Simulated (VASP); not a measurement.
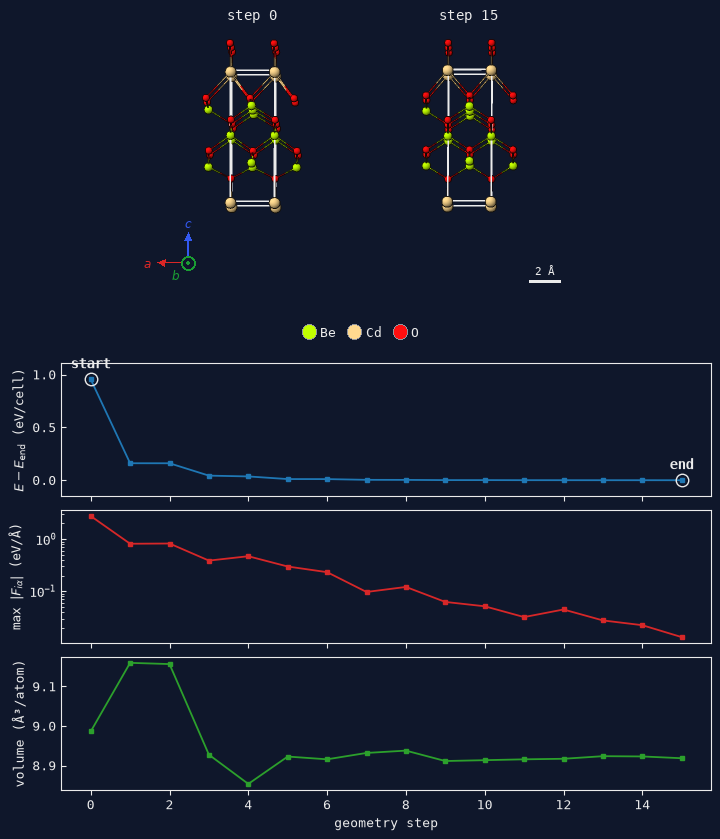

First and last geometry of a relaxation of crystalline Be3CdO4 (a generated structure, set up in P1), with the history of the run. The picture is a ball-and-stick view of the cell of the calculation, seen from a free direction.

The run lets cell and atoms move.

All numbers below come from VASP 6.6.1, Kohn-Sham DFT of a periodic cell, PBE, VASP PAW PBE potentials, recommended.

Input file:
```
PREC     = Normal         # precision mode
ENCUT    = 520            # plane-wave cutoff, eV
EDIFF    = 1E-5           # SCF threshold, eV
ISMEAR   = 0              # smearing method
SIGMA    = 0.05           # smearing width, eV
LREAL    = Auto         
LASPH    = True           # aspherical terms in the spheres
NELM     = 80             # most SCF steps
ALGO     = Fast           # electronic algorithm
ISIF     = 3              # what is computed and relaxed
LWAVE    = False          # write WAVECAR
LCHARG   = False          # write CHGCAR
GGA      = PE             # functional
IBRION   = 2              # ionic algorithm
NSW      = 110            # ionic steps
EDIFFG   = -0.03          # ionic threshold
ISYM     = 0
```

Launched with:
```bash
cat potpaw_PBE.64/Be/POTCAR potpaw_PBE.64/Cd/POTCAR potpaw_PBE.64/O/POTCAR > POTCAR
mpirun -np 1 vasp_std > vasp.out
```

Q: Did the run converge, and what did it change?

A: It converged. The largest move relative to the cell is that of an O atom, 0.19 Å along [−3 −1 1]. By element the largest moves are O 0.19 Å, Be 0.11 Å, Cd 0.08 Å. The volume changes by −0.8 %, with a 2.905 → 2.861 Å (−1.5 %), b 2.848 → 2.862 Å (+0.5 %), c 8.697 → 8.714 Å (+0.2 %), α 91.2° → 89.9°, β 89.8° → 90.2°, γ 88.0° → 90.0°. Near-neighbour distances that change, for instance: Be–O 1.922 → 1.696 Å, Cd–O 2.367 → 2.186 Å, Be–O 1.537 → 1.697 Å, Be–O 1.554 → 1.680 Å. Among the angles between lasting bonds that change: O–Be–O 130.4° → 116.8°, Be–O–Be 130.4° → 116.8°, Be–O–Cd 102.6° → 114.1°. The space group (tolerance 0.01 Å) goes from P1 (No. 1) to C2 (No. 5). After 15 geometry steps the energy has fallen by 0.955 eV per cell of the calculation. The largest force component goes from 2.8 to 0.013 eV/Å. Pressure: 2.40 GPa at the start and 0.03 GPa at the end.

```csv
step,"E − E(0), meV/atom","largest force component, eV/Å","pressure, GPa","volume, Å³/atom"
0,0.00,2.7777,2.40,8.986
1,-99.30,0.8167,-3.32,9.160
2,-99.33,0.8252,-3.32,9.157
3,-113.96,0.3879,0.23,8.927
4,-114.92,0.4706,1.70,8.853
5,-118.03,0.2987,-0.11,8.923
6,-118.07,0.2327,0.04,8.916
7,-118.93,0.0970,-0.28,8.932
8,-119.01,0.1211,-0.40,8.938
9,-119.26,0.0625,0.15,8.911
10,-119.27,0.0516,0.11,8.914
11,-119.35,0.0320,0.07,8.916
12,-119.36,0.0447,0.06,8.917
13,-119.39,0.0276,-0.06,8.924
14,-119.39,0.0224,-0.09,8.923
15,-119.40,0.0132,0.03,8.918
```

The PBE cell relaxation behind this (8 atoms in its input) took 2.9 min of wall time on one MPI rank of Intel Xeon Platinum 8488C (Sapphire Rapids). The host was shared with other jobs, which can slow a run.

Follow-up:

There is a warning in the output of the VASP run above:

```
You have a (more or less) 'small supercell' and for smaller cells
it is recommended to use the reciprocal-space projection scheme!
The real-space optimization is not efficient for small cells and it
is also less accurate ...
Therefore, set LREAL=.FALSE. in the INCAR file.
```

LREAL = Auto evaluates the projectors on a real-space grid. That approximation is meant to save time in large cells, and LREAL = .FALSE. avoids its error.

So the calculation was run again with this line in the INCAR, all else as before:

```
LREAL = .FALSE.
```

The warning no longer appears.

|  | first run | second run |
| --- | --- | --- |
| relaxed volume per atom (Å³) | 8.92 | 8.92 |
| relaxed length of the first cell vector (Å) | 2.861 | 2.861 |
| relaxed length of the second cell vector (Å) | 2.862 | 2.862 |
| relaxed length of the third cell vector (Å) | 8.714 | 8.716 |

Here the values hardly move, which could only be known by checking.

Both runs used VASP 6.6.1, the later one in a build with local bug fixes. The second took 132 s on one core of an Intel Xeon 6975P-C, on a shared host.
